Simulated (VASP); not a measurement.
## Geometry relaxation of Fe (part 2 of 2)

Fe (1 atom in the cell); Kohn-Sham DFT of a periodic cell, PBE, VASP PAW PBE potentials, recommended, spin-polarised (VASP 6.6.1); cutoff 250 eV, 20×20×20 k-mesh, Gaussian smearing of 0.1 eV, collinear spins. The structure derives from an entry of the Crystallography Open Database.

Geometry of the input (Å; fractional positions):
```
-1.4025  1.4025  1.4025
1.4025  -1.4025  1.4025
1.4025  1.4025  -1.4025
Fe 0.0000  0.0000  0.0000
```

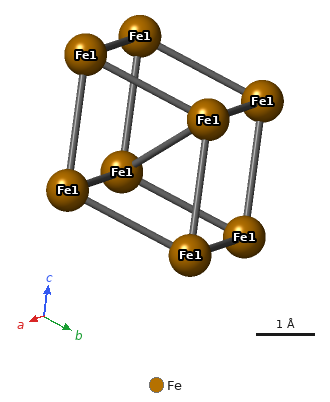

Figure 1. The geometry at step 3, counting from 0 (ball-and-stick view of the cell of the calculation, seen slightly off an axis; atoms are numbered from 1 in the order of the input).

Parts of OUTCAR, continued
```
--------------------------------------- Ionic step        2  -------------------------------------------

 number of electron       7.9999985 magnetization       2.0417510

------------------------ aborting loop because EDIFF is reached ----------------------------------------

  FORCE on cell =-STRESS in cart. coord.  units (eV):
  Direction    XX          YY          ZZ          XY          YZ          ZX
  --------------------------------------------------------------------------------------
  -------------------------------------------------------------------------------------
  Total        1.0641607      1.0641607      1.0641607      0.0000000      0.0000000     -0.0000000
  in kB      165.4134474    165.4134474    165.4134474      0.0000000      0.0000000     -0.0000000
  external PRESSURE =     165.4134474 kB  Pullay stress =       0.0000000 kB

 VOLUME and BASIS-vectors are now :
 -----------------------------------------------------------------------------
  energy-cutoff  :      250.00
  volume of cell :       10.31
      direct lattice vectors                 reciprocal lattice vectors
    -1.370973294  1.370973294  1.370973294     0.000000000  0.364704405  0.364704405
     1.370973294 -1.370973294  1.370973294     0.364704405  0.000000000  0.364704405
     1.370973294  1.370973294 -1.370973294     0.364704405  0.364704405  0.000000000

 POSITION                                       TOTAL-FORCE (eV/Angst)
 -----------------------------------------------------------------------------------
      0.00000      0.00000      0.00000        -0.000000     -0.000000     -0.000000
 -----------------------------------------------------------------------------------
    total drift:                               -0.000000     -0.000000      0.000000

  FREE ENERGIE OF THE ION-ELECTRON SYSTEM (eV)
  ---------------------------------------------------
  free  energy   TOTEN  =        -8.1947947287 eV

  energy  without entropy=       -8.1908086263  energy(sigma->0) =       -8.19280168

--------------------------------------- Ionic step        3  -------------------------------------------

 number of electron       8.0000024 magnetization       2.0921177

------------------------ aborting loop because EDIFF is reached ----------------------------------------

  FORCE on cell =-STRESS in cart. coord.  units (eV):
  Direction    XX          YY          ZZ          XY          YZ          ZX
  --------------------------------------------------------------------------------------
  -------------------------------------------------------------------------------------
  Total       -0.0099870     -0.0099870     -0.0099870      0.0000000      0.0000000     -0.0000000
  in kB       -1.4811384     -1.4811384     -1.4811384      0.0000000      0.0000000     -0.0000000
  external PRESSURE =      -1.4811384 kB  Pullay stress =       0.0000000 kB

 VOLUME and BASIS-vectors are now :
 -----------------------------------------------------------------------------
  energy-cutoff  :      250.00
  volume of cell :       10.80
      direct lattice vectors                 reciprocal lattice vectors
    -1.392611233  1.392611233  1.392611233     0.000000000  0.359037747  0.359037747
     1.392611233 -1.392611233  1.392611233     0.359037747  0.000000000  0.359037747
     1.392611233  1.392611233 -1.392611233     0.359037747  0.359037747  0.000000000

 POSITION                                       TOTAL-FORCE (eV/Angst)
 -----------------------------------------------------------------------------------
      0.00000      0.00000      0.00000         0.000000      0.000000     -0.000000
 -----------------------------------------------------------------------------------
    total drift:                               -0.000000     -0.000000      0.000000

  FREE ENERGIE OF THE ION-ELECTRON SYSTEM (eV)
  ---------------------------------------------------
  free  energy   TOTEN  =        -8.2193831908 eV

  energy  without entropy=       -8.2151599960  energy(sigma->0) =       -8.21727159

--------------------------------------- Ionic step        4  -------------------------------------------

 number of electron       8.0000024 magnetization       2.0914744

------------------------ aborting loop because EDIFF is reached ----------------------------------------

  FORCE on cell =-STRESS in cart. coord.  units (eV):
  Direction    XX          YY          ZZ          XY          YZ          ZX
  --------------------------------------------------------------------------------------
  -------------------------------------------------------------------------------------
  Total        0.0031612      0.0031612      0.0031612     -0.0000000     -0.0000000      0.0000000
  in kB        0.4690376      0.4690376      0.4690376     -0.0000000     -0.0000000      0.0000000
  external PRESSURE =       0.4690376 kB  Pullay stress =       0.0000000 kB

 VOLUME and BASIS-vectors are now :
 -----------------------------------------------------------------------------
  energy-cutoff  :      250.00
  volume of cell :       10.80
      direct lattice vectors                 reciprocal lattice vectors
    -1.392410052  1.392410052  1.392410052     0.000000000  0.359089622  0.359089622
     1.392410052 -1.392410052  1.392410052     0.359089622  0.000000000  0.359089622
     1.392410052  1.392410052 -1.392410052     0.359089622  0.359089622  0.000000000

 POSITION                                       TOTAL-FORCE (eV/Angst)
 -----------------------------------------------------------------------------------
      0.00000      0.00000      0.00000         0.000000     -0.000000      0.000000
 -----------------------------------------------------------------------------------
    total drift:                               -0.000000     -0.000000      0.000000

  FREE ENERGIE OF THE ION-ELECTRON SYSTEM (eV)
  ---------------------------------------------------
  free  energy   TOTEN  =        -8.2193861168 eV

  energy  without entropy=       -8.2151787454  energy(sigma->0) =       -8.21728243

--------------------------------------- Ionic step        5  -------------------------------------------

 number of electron       8.0000024 magnetization       2.0920551

------------------------ aborting loop because EDIFF is reached ----------------------------------------

  FORCE on cell =-STRESS in cart. coord.  units (eV):
  Direction    XX          YY          ZZ          XY          YZ          ZX
  --------------------------------------------------------------------------------------
  -------------------------------------------------------------------------------------
  Total       -0.0091399     -0.0091399     -0.0091399      0.0000000      0.0000000     -0.0000000
  in kB       -1.3555581     -1.3555581     -1.3555581      0.0000000      0.0000000     -0.0000000
  external PRESSURE =      -1.3555581 kB  Pullay stress =       0.0000000 kB

 VOLUME and BASIS-vectors are now :
 -----------------------------------------------------------------------------
  energy-cutoff  :      250.00
  volume of cell :       10.80
      direct lattice vectors                 reciprocal lattice vectors
    -1.392593525  1.392593525  1.392593525     0.000000000  0.359042313  0.359042313
     1.392593525 -1.392593525  1.392593525     0.359042313  0.000000000  0.359042313
     1.392593525  1.392593525 -1.392593525     0.359042313  0.359042313  0.000000000

 POSITION                                       TOTAL-FORCE (eV/Angst)
 -----------------------------------------------------------------------------------
      1.39259      1.39259     -1.39259         0.000000     -0.000000     -0.000000
 -----------------------------------------------------------------------------------
    total drift:                                0.000000      0.000000     -0.000000

  FREE ENERGIE OF THE ION-ELECTRON SYSTEM (eV)
  ---------------------------------------------------
  free  energy   TOTEN  =        -8.2193835721 eV

  energy  without entropy=       -8.2151616830  energy(sigma->0) =       -8.21727263

--------------------------------------- Ionic step        6  -------------------------------------------

 number of electron       8.0000024 magnetization       2.0916248

 Free energy of the ion-electron system (eV)
  ---------------------------------------------------
  ext. energy  EPLUGINS =         0.00000000
  ---------------------------------------------------
  free energy    TOTEN  =        -8.21938577 eV

  energy without entropy =       -8.21517459  energy(sigma->0) =       -8.21728018

 E-fermi :   6.3472     XC(G=0): -13.4070

 val. band max:        6.3304577331   @ k =  -0.4000   0.4000   0.2500
 cond. band min:       6.3490320555   @ k =  -0.3000   0.3500   0.2500
 fundamental gap:      0.0185743223
 Fermi energy:         6.3472328148

 spin component 1

 k-point     1 :       0.0000    0.0000    0.0000
  band No.  band energies     occupation
      1      -2.3775      1.00000
      2       3.9648      1.00000
      3       3.9648      1.00000
      4       3.9648      1.00000
      5       5.2549      1.00000
      6       5.2549      1.00000
      7      31.8886      0.00000
      8      31.8886      0.00000
      9      31.8886      0.00000

 k-point     2 :       0.0500    0.0000    0.0000
  band No.  band energies     occupation
      1      -2.2694      1.00000
      2       3.9344      1.00000
      3       3.9642      1.00000
      4       4.0268      1.00000
      5       5.2241      1.00000
      6       5.2582      1.00000
      7      31.2230      0.00000
      8      31.7514      0.00000
      9      31.8424      0.00000

 k-point     3 :       0.1000    0.0000    0.0000
  band No.  band energies     occupation
      1      -1.9507      1.00000
      2       3.8466      1.00000
      3       3.9389      1.00000
      4       4.2037      1.00000
      5       5.1464      1.00000
      6       5.2657      1.00000
      7      29.5911      0.00000
      8      31.2567      0.00000
      9      31.7209      0.00000

 k-point     4 :       0.1500    0.0000    0.0000
  band No.  band energies     occupation
      1      -1.4404      1.00000
      2       3.7075      1.00000
      3       3.8932      1.00000
      4       4.4836      1.00000
      5       5.0752      1.00000
      6       5.2738      1.00000
      7      27.4871      0.00000
      8      30.3650      0.00000
      9      31.5570      0.00000

 k-point     5 :       0.2000    0.0000    0.0000
  band No.  band energies     occupation
      1      -0.7788      1.00000
      2       3.5376      1.00000
      3       3.8201      1.00000
      4       4.8371      1.00000
      5       5.0439      1.00000
      6       5.2951      1.00000
      7      25.1652      0.00000
      8      29.2629      0.00000
      9      31.3840      0.00000

 [... the levels of 18 k-points are left out ...]

 k-point    24 :       0.2500    0.1000    0.0000
  band No.  band energies     occupation
      1       0.8584      1.00000
      2       3.1723      1.00000
      3       3.6641      1.00000
      4       5.0728      1.00000
      5       5.4694      1.00000
      6       6.1164      0.99945
      7      20.6081      0.00000
      8      25.1324      0.00000
      9      28.8487      0.00000

 [... further k-points ...]

 spin component 2

 k-point     1 :       0.0000    0.0000    0.0000
  band No.  band energies     occupation
      1      -2.2020      1.00000
      2       5.7556      1.00000
      3       5.7557      1.00000
      4       5.7557      1.00000
      5       7.9345      0.00000
      6       7.9347      0.00000
      7      31.6622      0.00000
      8      31.6622      0.00000
      9      31.6622      0.00000

 k-point     2 :       0.0500    0.0000    0.0000
  band No.  band energies     occupation
      1      -2.0934      1.00000
      2       5.7195      1.00000
      3       5.7513      1.00000
      4       5.8221      1.00000
      5       7.8942      0.00000
      6       7.9379      0.00000
      7      31.0958      0.00000
      8      31.5541      0.00000
      9      31.6468      0.00000

 k-point     3 :       0.1000    0.0000    0.0000
  band No.  band energies     occupation
      1      -1.7724      1.00000
      2       5.6155      1.00000
      3       5.7170      1.00000
      4       6.0137      1.00000
      5       7.7885      0.00000
      6       7.9459      0.00000
      7      29.6707      0.00000
      8      31.1503      0.00000
      9      31.6059      0.00000

 k-point     4 :       0.1500    0.0000    0.0000
  band No.  band energies     occupation
      1      -1.2545      1.00000
      2       5.4521      1.00000
      3       5.6556      1.00000
      4       6.3178      0.66155
      5       7.6700      0.00000
      6       7.9572      0.00000
      7      27.7760      0.00000
      8      30.3713      0.00000
      9      31.5493      0.00000

 k-point     5 :       0.2000    0.0000    0.0000
  band No.  band energies     occupation
      1      -0.5700      1.00000
      2       5.2533      1.00000
      3       5.5498      1.00000
      4       6.7051      0.00000
      5       7.5803      0.00000
      6       7.9839      0.00000
      7      25.6337      0.00000
      8      29.3425      0.00000
      9      31.4869      0.00000

 [... the levels of 18 k-points are left out ...]

 k-point    24 :       0.2500    0.1000    0.0000
  band No.  band energies     occupation
      1       1.3051      1.00000
      2       4.8270      1.00000
      3       5.1797      1.00000
      4       7.4976      0.00000
      5       7.9412      0.00000
      6       8.2132      0.00000
      7      21.3393      0.00000
      8      25.5155      0.00000
      9      29.4080      0.00000

 [... further k-points ...]

------------------------ aborting loop because EDIFF is reached ----------------------------------------

  FORCE on cell =-STRESS in cart. coord.  units (eV):
  Direction    XX          YY          ZZ          XY          YZ          ZX
  --------------------------------------------------------------------------------------
  -------------------------------------------------------------------------------------
  Total       -0.0002500     -0.0002500     -0.0002500      0.0000000      0.0000000     -0.0000000
  in kB       -0.0370945     -0.0370945     -0.0370945      0.0000000      0.0000000     -0.0000000
  external PRESSURE =      -0.0370945 kB  Pullay stress =       0.0000000 kB

 VOLUME and BASIS-vectors are now :
 -----------------------------------------------------------------------------
  energy-cutoff  :      250.00
  volume of cell :       10.80
      direct lattice vectors                 reciprocal lattice vectors
    -1.392457203  1.392457203  1.392457203     0.000000000  0.359077463  0.359077463
     1.392457203 -1.392457203  1.392457203     0.359077463  0.000000000  0.359077463
     1.392457203  1.392457203 -1.392457203     0.359077463  0.359077463  0.000000000

 POSITION                                       TOTAL-FORCE (eV/Angst)
 -----------------------------------------------------------------------------------
      0.00000     -0.00000      0.00000         0.000000     -0.000000     -0.000000
 -----------------------------------------------------------------------------------
    total drift:                                0.000000      0.000000     -0.000000

  FREE ENERGIE OF THE ION-ELECTRON SYSTEM (eV)
  ---------------------------------------------------
  free  energy   TOTEN  =        -8.2193857697 eV

  energy  without entropy=       -8.2151745882  energy(sigma->0) =       -8.21728018

 reached required accuracy - stopping structural energy minimisation

 total charge

# of ion       s       p       d       tot
------------------------------------------
    1        0.510   0.588   6.301   7.399

 magnetization (x)

# of ion       s       p       d       tot
------------------------------------------
    1       -0.012  -0.055   2.155   2.087
```

CONTCAR
```
Fe
   1.00000000000000
    -1.3924572027544897    1.3924572027544897    1.3924572027544897
     1.3924572027544897   -1.3924572027544897    1.3924572027544897
     1.3924572027544897    1.3924572027544897   -1.3924572027544897
  Fe
     1
Direct
     0.0000000000000000    0.0000000000000000    0.0000000000000000

  0.00000000E+00  0.00000000E+00  0.00000000E+00
```

Trajectory as extended XYZ (Å, eV, eV/Å), 6 frames, from step=0 to step=5
```
1
Lattice="-1.4025 1.4025 1.4025 1.4025 -1.4025 1.4025 1.4025 1.4025 -1.4025" Properties=species:S:1:pos:R:3:forces:R:3 step=0 energy=-8.21424
Fe    0.0000    0.0000    0.0000    0.0000   0.0000   0.0000
1
Lattice="-1.3710 1.3710 1.3710 1.3710 -1.3710 1.3710 1.3710 1.3710 -1.3710" Properties=species:S:1:pos:R:3:forces:R:3 step=1 energy=-8.19479
Fe    0.0000    0.0000    0.0000    0.0000   0.0000   0.0000
1
Lattice="-1.3926 1.3926 1.3926 1.3926 -1.3926 1.3926 1.3926 1.3926 -1.3926" Properties=species:S:1:pos:R:3:forces:R:3 step=2 energy=-8.21938
Fe    0.0000    0.0000    0.0000    0.0000   0.0000   0.0000
1
Lattice="-1.3924 1.3924 1.3924 1.3924 -1.3924 1.3924 1.3924 1.3924 -1.3924" Properties=species:S:1:pos:R:3:forces:R:3 step=3 energy=-8.21939
Fe    0.0000    0.0000    0.0000    0.0000   0.0000   0.0000
1
Lattice="-1.3926 1.3926 1.3926 1.3926 -1.3926 1.3926 1.3926 1.3926 -1.3926" Properties=species:S:1:pos:R:3:forces:R:3 step=4 energy=-8.21938
Fe    1.3926    1.3926   -1.3926    0.0000   0.0000   0.0000
1
Lattice="-1.3925 1.3925 1.3925 1.3925 -1.3925 1.3925 1.3925 1.3925 -1.3925" Properties=species:S:1:pos:R:3:forces:R:3 step=5 energy=-8.21939
Fe    0.0000    0.0000    0.0000    0.0000   0.0000   0.0000
```

Key numbers

```tsv
quantity	value
outcome	converged
space group (tolerance 0.01 Å)	Im-3m (229)
electrons treated	8
free energy	−8.2194 eV
Fermi energy	6.347 eV
gap on the k-point mesh	none (metallic)
net moment of the cell	2.09 μB
pressure	0.00 GPa
final volume	10.80 Å³
largest force (length of the vector) at the end	under 0.001 eV/Å
final cell	a = 2.412 Å, b = 2.412 Å, c = 2.412 Å, α = 109.47°, β = 109.47°, γ = 109.47°
wall time	58 s
peak memory	0.1 GiB
```

Hardware: one MPI rank of AMD EPYC 7R13 (Zen 3). The host was shared with other jobs.

A second look at the settings:

There is a fault in the input of the VASP run above. ENCUT = 250 eV lies below the default cutoff (ENMAX) of the Fe potential. An incomplete basis shows most in the stress, where it acts as a false pressure (Pulay stress), and so also in a relaxed cell. The usual choice for stresses is about 1.3 times the largest ENMAX.

So the calculation was run again with this line in the INCAR, and nothing else changed:

```
ENCUT = 360
```

|  | first run | second run |
| --- | --- | --- |
| relaxed volume per atom (Å³) | 10.80 | 11.32 |
| relaxed length of the first cell vector (Å) | 2.412 | 2.450 |
| size of the cell's net moment (μB) | 2.09 | 2.19 |

With the change the relaxed volume per atom grows by 0.52 Å³ (4.8 %) and the net moment rises by 0.10 μB. As far as this setting goes, the second run's values are the better ones. The other settings and the input cell are as before, and weren't tested.

Both runs used VASP 6.6.1, the later one in a build with local bug fixes that don't change this comparison. The second took 46 s on one core of an Intel Xeon 6975P-C, on a shared host.

The run was launched with:

```sh
cat potpaw_PBE.64/Fe/POTCAR > POTCAR
mpirun -np 1 vasp_std > vasp.out
```
